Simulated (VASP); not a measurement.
# Run report: CoSi$_{8}$H, workfunction calculation (part 2 of 2)

CoSi$_{8}$H (interface cell, 10 atoms in the cell); Kohn-Sham DFT of a periodic cell, PBE, VASP PAW PBE potentials, recommended, no spin polarisation (VASP 6.6.1); cutoff 240 eV, 10×10×1 k-mesh, methfessel-paxton of 0.1 eV. 

Geometry of the input (Å; fractional positions):
```
3.8669  0.0000  0.0000
-1.9334  3.3488  0.0000
0.0000  0.0000  24.3102
Si 0.0000  0.0000  0.3090
Si 0.6667  0.3333  0.3405
Si 0.6667  0.3333  0.4380
Si 0.3333  0.6667  0.4706
Si 0.3333  0.6667  0.5682
Si 0.0000  0.0000  0.6000
Si 0.0000  1.0000  0.6984
Si 0.3333  0.6667  0.7446
Co 0.6667  0.3333  0.7252
H  0.0000  1.0000  0.2467
```

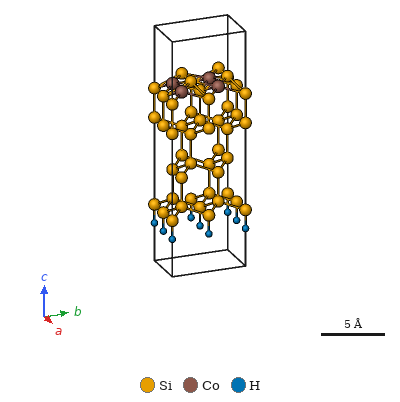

*The input geometry (ball-and-stick view of the 2 × 2 repeat of the cell, with the vacuum cut short, seen slightly off an axis). An atom can appear more than once, as a periodic image.*

Parts of OUTCAR, continued:
```
   k-points           NKPTS =     14   k-points in BZ     NKDIM =     14   number of bands    NBANDS=     27
   number of dos      NEDOS =    301   number of ions     NIONS =     10
   total plane-waves  NPLWV =  50400
   dimension x,y,z NGX =    20 NGY =   20 NGZ =  126
   dimension x,y,z NGXF=    40 NGYF=   40 NGZF=  252
   ions per type =               8   1   1
   NGX,Y,Z   is equivalent  to a cutoff of   8.60,  8.60,  8.62 a.u.
   NGXF,Y,Z  is equivalent  to a cutoff of  17.20, 17.20, 17.23 a.u.
 SYSTEM =  unknown system
   PREC   = accura    normal or accurate (medium, high low for compatibility)
   ISTART =      0    job   : 0-new  1-cont  2-samecut
   ICHARG =      2    charge: 1-file 2-atom 10-const
   ISPIN  =      1    spin polarized calculation?
   LNONCOLLINEAR =      F non collinear calculations
   LSORBIT =      F    spin-orbit coupling
   LASPH  =      T    aspherical Exc in radial PAW
   ENCUT  =  240.0 eV  17.64 Ry    4.20 a.u.   4.88  4.88 30.71*2*pi/ulx,y,z
   NELM   =    150;   NELMIN=  2; NELMDL= -5     # of ELM steps
   EDIFF  = 0.1E-05   stopping-criterion for ELM
   LREAL  =      F    real-space projection
   EDIFFG = 0.1E-04   stopping-criterion for IOM
   NSW    =      0    number of steps for IOM
   IBRION =     -1    ionic relax: 0-MD 1-quasi-New 2-CG
   NFREE  =      0    steps in history (QN), initial steepest desc. (CG)
   ISIF   =      2    stress and relaxation
   ISYM   =      2    0-nonsym 1-usesym 2-fastsym
   POTIM  = 0.5000    time-step for ionic-motion
   TEBEG  =    0.0;   TEEND  =   0.0 temperature during run
   PSTRESS=    0.0 pullay stress
   NELECT =      42.0000    total number of electrons
   NUPDOWN=      -1.0000    fix difference up-down
   EMIN   =  10.00;   EMAX   =-10.00  energy-range for DOS
   EFERMI =   0.00;   METHOD = LEGACY
   ISMEAR =     1;   SIGMA  =   0.10  broadening in eV -4-tet -1-fermi 0-gaus
   EFERMI_NEDOS =   21; number of points for ismear=-14 and -15
   IALGO  =     38    algorithm
   IMIX   =      4    mixing-type and parameters
     AMIX     =   0.40;   BMIX     =  1.00
     AMIX_MAG =   1.60;   BMIX_MAG =  1.00
  volume/ion in A,a.u.               =      31.48       212.44
  Fermi-wavevector in a.u.,A,eV,Ry     =   0.836521  1.580795  9.520904  0.699767
  Thomas-Fermi vector in A             =   1.950259
   LORBIT       =      0    0 simple, 1 ext, 2 COOP (PROOUT), +10 PAW based schemes
   GGA     = PE    functional components
   LHFCALC =     F    Hartree Fock is set to
   AEXX    =    0.0000 exact exchange contribution
   IVDW    =     0    specifies the selected vdW correction
   LEPSILON=     F    determine dielectric tensor
   LRPA    =     F    only Hartree local field effects (RPA)
 non-spin polarized calculation
 Methfessel and Paxton  Order N= 1 SIGMA  =   0.10
  energy-cutoff  :      240.00
  volume of cell :      314.81
 maximum number of plane-waves:      2695
 NGX is ok and might be reduce to    20
   NGX =  9   NGY =  9   NGZ = 61

 dipolmoment           0.000000      0.000000     -0.349163 electrons x Angstroem

 number of electron      42.0000006 magnetization

 dipolmoment           0.000000      0.000000      0.039579 electrons x Angstroem

 Free energy of the ion-electron system (eV)
  ---------------------------------------------------
  ext. energy  EPLUGINS =         0.00000000
  ---------------------------------------------------
  free energy    TOTEN  =       -52.97580194 eV

  energy without entropy =      -52.96891196  energy(sigma->0) =      -52.97350528

 E-fermi :   1.3065     XC(G=0):  -5.9156

 val. band max:        1.2955166984   @ k =   0.3000   0.1000   0.0000
 cond. band min:       1.3145614525   @ k =   0.2000   0.1000   0.0000
 fundamental gap:      0.0190447541
 Fermi energy:         1.3064812629

 k-point     1 :       0.0000    0.0000    0.0000
  band No.  band energies     occupation
      1     -10.6412      2.00000
      2     -10.3414      2.00000
      3      -9.7259      2.00000
      4      -8.9280      2.00000
      5      -5.5402      2.00000
      6      -4.5081      2.00000
      7      -2.8494      2.00000
      8      -2.5659      2.00000
      9      -2.5659      2.00000
     10      -1.0695      2.00000
     11      -0.0859      2.00000
     12       0.0252      2.00000
     13       0.0252      2.00000
     14       0.1339      2.00000
     15       0.1339      2.00000
     16       0.4096      2.00000
     17       0.4096      2.00000
     18       0.8584      2.00000
     19       0.8584      2.00000
     20       1.6362     -0.00003
     21       2.6293     -0.00000
     22       2.9105     -0.00000
     23       2.9701     -0.00000
     24       2.9701     -0.00000
     25       3.3168      0.00000
     26       3.8620      0.00000
     27       3.9951      0.00000

 k-point     2 :       0.1000   -0.0000    0.0000
  band No.  band energies     occupation
      1     -10.5243      2.00000
      2     -10.2226      2.00000
      3      -9.6102      2.00000
      4      -8.8142      2.00000
      5      -5.4949      2.00000
      6      -4.4903      2.00000
      7      -3.0290      2.00000
      8      -2.5789      2.00000
      9      -2.5047      2.00000
     10      -1.1293      2.00000
     11      -0.8281      2.00000
     12      -0.4135      2.00000
     13      -0.2358      2.00000
     14      -0.0588      2.00000
     15       0.0457      2.00000
     16       0.0705      2.00000
     17       0.1800      2.00000
     18       0.2420      2.00000
     19       0.7110      2.00000
     20       1.5608     -0.00191
     21       2.0837     -0.00000
     22       2.4303     -0.00000
     23       3.1260     -0.00000
     24       3.3093      0.00000
     25       3.5786      0.00000
     26       3.9485      0.00000
     27       4.2117      0.00000

 k-point     3 :       0.2000   -0.0000    0.0000
  band No.  band energies     occupation
      1     -10.1788      2.00000
      2      -9.8715      2.00000
      3      -9.2683      2.00000
      4      -8.4786      2.00000
      5      -5.4276      2.00000
      6      -4.5575      2.00000
      7      -3.5167      2.00000
      8      -2.7441      2.00000
      9      -2.3275      2.00000
     10      -2.0973      2.00000
     11      -1.9390      2.00000
     12      -1.3223      2.00000
     13      -0.7233      2.00000
     14      -0.7139      2.00000
     15      -0.2786      2.00000
     16      -0.2001      2.00000
     17       0.0547      2.00000
     18       0.1921      2.00000
     19       0.3641      2.00000
     20       0.8359      2.00000
     21       1.3697      0.13182
     22       1.5502     -0.00305
     23       2.8224     -0.00000
     24       3.1718     -0.00000
     25       3.5726      0.00000
     26       3.9423      0.00000
     27       4.4192      0.00000

 k-point     4 :       0.3000    0.0000    0.0000
  band No.  band energies     occupation
      1      -9.6242      2.00000
      2      -9.3085      2.00000
      3      -8.7218      2.00000
      4      -7.9477      2.00000
      5      -5.6309      2.00000
      6      -5.0588      2.00000
      7      -4.2445      2.00000
      8      -3.5031      2.00000
      9      -3.0427      2.00000
     10      -2.6224      2.00000
     11      -2.0470      2.00000
     12      -1.8786      2.00000
     13      -1.1547      2.00000
     14      -0.8216      2.00000
     15      -0.6759      2.00000
     16      -0.6329      2.00000
     17      -0.1801      2.00000
     18      -0.0518      2.00000
     19       0.0841      2.00000
     20       0.4697      2.00000
     21       0.7495      2.00000
     22       1.1678      2.06451
     23       2.3459     -0.00000
     24       2.8937     -0.00000
     25       3.3220      0.00000
     26       3.7819      0.00000
     27       3.9817      0.00000

 k-point     5 :       0.4000   -0.0000    0.0000
  band No.  band energies     occupation
      1      -8.9187      2.00000
      2      -8.6050      2.00000
      3      -8.0569      2.00000
      4      -7.3488      2.00000
      5      -6.3200      2.00000
      6      -5.8408      2.00000
      7      -5.2406      2.00000
      8      -4.5850      2.00000
      9      -3.1759      2.00000
     10      -2.7371      2.00000
     11      -1.9834      2.00000
     12      -1.7334      2.00000
     13      -1.4035      2.00000
     14      -1.0923      2.00000
     15      -0.9163      2.00000
     16      -0.9113      2.00000
     17      -0.4658      2.00000
     18      -0.4311      2.00000
     19      -0.1645      2.00000
     20       0.2411      2.00000
     21       0.4756      2.00000
     22       1.2677      1.60427
     23       2.1065     -0.00000
     24       2.6947     -0.00000
     25       3.0097     -0.00000
     26       3.1608     -0.00000
     27       3.7666      0.00000

 [... the levels of 8 k-points are left out ...]

 k-point    14 :       0.3000    0.3000    0.0000
  band No.  band energies     occupation
      1      -7.9319      2.00000
      2      -7.7224      2.00000
      3      -7.3824      2.00000
      4      -6.9077      2.00000
      5      -6.7263      2.00000
      6      -5.9894      2.00000
      7      -5.6549      2.00000
      8      -5.3409      2.00000
      9      -3.9699      2.00000
     10      -3.2097      2.00000
     11      -2.9264      2.00000
     12      -2.7751      2.00000
     13      -2.3927      2.00000
     14      -1.9999      2.00000
     15      -1.6096      2.00000
     16      -1.3397      2.00000
     17      -0.9342      2.00000
     18      -0.5171      2.00000
     19      -0.1099      2.00000
     20       0.3177      2.00000
     21       0.4967      2.00000
     22       2.0255     -0.00000
     23       2.7479     -0.00000
     24       3.3892      0.00000
     25       3.5301      0.00000
     26       4.1422      0.00000
     27       4.9864      0.00000

------------------------ aborting loop because EDIFF is reached ----------------------------------------

  FORCE on cell =-STRESS in cart. coord.  units (eV):
  Direction    XX          YY          ZZ          XY          YZ          ZX
  --------------------------------------------------------------------------------------
  -------------------------------------------------------------------------------------
  Total       -2.1825489     -2.1825489     -2.1624460     -0.0000000      0.0000000     -0.0000000
  in kB      -11.1078669    -11.1078672    -11.0055554     -0.0000002      0.0000000     -0.0000000
  external PRESSURE =     -11.0737632 kB  Pullay stress =       0.0000000 kB

 VOLUME and BASIS-vectors are now :
 -----------------------------------------------------------------------------
  energy-cutoff  :      240.00
  volume of cell :      314.81
      direct lattice vectors                 reciprocal lattice vectors
     3.866898300  0.000000000  0.000000000     0.258605198  0.149305775  0.000000000
    -1.933449100  3.348832200  0.000000000     0.000000000  0.298611558  0.000000000
     0.000000000  0.000000000 24.310156560     0.000000000  0.000000000  0.041135070

 POSITION                                       TOTAL-FORCE (eV/Angst)
 -----------------------------------------------------------------------------------
      0.00000      0.00000      7.51114         0.000000      0.000000      0.018099
      1.93345      1.11628      8.27794         0.000000     -0.000000     -0.006678
      1.93345      1.11628     10.64697         0.000000      0.000000      0.002187
     -0.00000      2.23256     11.44023         0.000000      0.000000     -0.003534
     -0.00000      2.23256     13.81346        -0.000000      0.000000     -0.001758
      0.00000      0.00000     14.58622         0.000000     -0.000000     -0.005601
      0.00000      0.00000     16.97799         0.000000      0.000000     -0.007360
     -0.00000      2.23256     18.10087         0.000000      0.000000      0.000805
      1.93345      1.11628     17.63001        -0.000000      0.000000     -0.010338
      0.00000      0.00000      5.99829         0.000000      0.000000      0.014177
 -----------------------------------------------------------------------------------
    total drift:                               -0.000205      0.000120     -0.002564

  FREE ENERGIE OF THE ION-ELECTRON SYSTEM (eV)
  ---------------------------------------------------
  free  energy   TOTEN  =       -52.9758019380 eV

  energy  without entropy=      -52.9689119611  energy(sigma->0) =      -52.97350528

 vacuum level on the upper side and lower side of the slab         6.230         5.676
```

CONTCAR:
```
CoSi8H
   1.00000000000000
     3.8668982999999999    0.0000000000000000    0.0000000000000000
    -1.9334491000000000    3.3488321999999999    0.0000000000000000
     0.0000000000000000    0.0000000000000000   24.3101565599999994
  Si              Co              H
     8     1     1
Direct
     0.0000000000000000    0.0000000000000000    0.3089712343929136
     0.6666669999999968    0.3333330000000032    0.3405137948995431
     0.6666669999999968    0.3333330000000032    0.4379637795433808
     0.3333330000000032    0.6666669999999968    0.4705947032367277
     0.3333330000000032    0.6666669999999968    0.5682178158373574
     0.0000000000000000    0.0000000000000000    0.6000052714662516
     0.0000000000000000    0.0000000000000000    0.6983910059644174
     0.3333330000000032    0.6666669999999968    0.7445806550420144
     0.6666669999999968    0.3333330000000032    0.7252117875767681
     0.0000000000000000    0.0000000000000000    0.2467401520406298

  0.00000000E+00  0.00000000E+00  0.00000000E+00
  0.00000000E+00  0.00000000E+00  0.00000000E+00
  0.00000000E+00  0.00000000E+00  0.00000000E+00
  0.00000000E+00  0.00000000E+00  0.00000000E+00
  0.00000000E+00  0.00000000E+00  0.00000000E+00
  0.00000000E+00  0.00000000E+00  0.00000000E+00
  0.00000000E+00  0.00000000E+00  0.00000000E+00
  0.00000000E+00  0.00000000E+00  0.00000000E+00
  0.00000000E+00  0.00000000E+00  0.00000000E+00
  0.00000000E+00  0.00000000E+00  0.00000000E+00
```

Results in brief:

| quantity | value |
| --- | --- |
| outcome | converged |
| electrons treated | 42 |
| free energy | −52.9758 eV |
| gap on the k-point mesh | none (metallic) |
| largest force (length of the vector) | 0.018 eV/Å |
| hardware | 4 threads of Intel Xeon (Granite Rapids), 64 GiB of memory available, shared host |
| wall time | 19 s (CPU time 75 s) |
| peak memory | 0.22 GiB |

The run has no spin polarisation, so a magnetic state may lie lower.

A second look at the settings:

There is a fault in the input of the VASP run above. ENCUT = 240 eV lies below the default cutoff (ENMAX) of the Co potential. An incomplete basis shows most in the stress, where it acts as a false pressure (Pulay stress), and so also in a relaxed cell. The usual choice for stresses is about 1.3 times the largest ENMAX.

The run was repeated with this line in the INCAR, and nothing else changed:

```
ENCUT = 360
```

|  | first run | second run |
| --- | --- | --- |
| pressure (GPa) | -1.11 | -0.35 |
| largest force on an atom (eV/Å) | 0.018 | 0.127 |

With the change the pressure rises by 0.76 GPa and the largest force rises by 0.109 eV/Å. As far as this setting goes, the second run's values are the better ones. The other settings and the input cell are as before, and weren't tested.

Both runs used VASP 6.6.1, the later one in a build with local bug fixes that don't change this comparison. The second took 122 s on one core of an Intel Xeon 6975P-C, on a shared host.

Launch command:

```sh
cat potpaw_PBE.64/Si/POTCAR potpaw_PBE.64/Co/POTCAR potpaw_PBE.64/H/POTCAR > POTCAR
mpirun -np 4 vasp_std > vasp.out
```
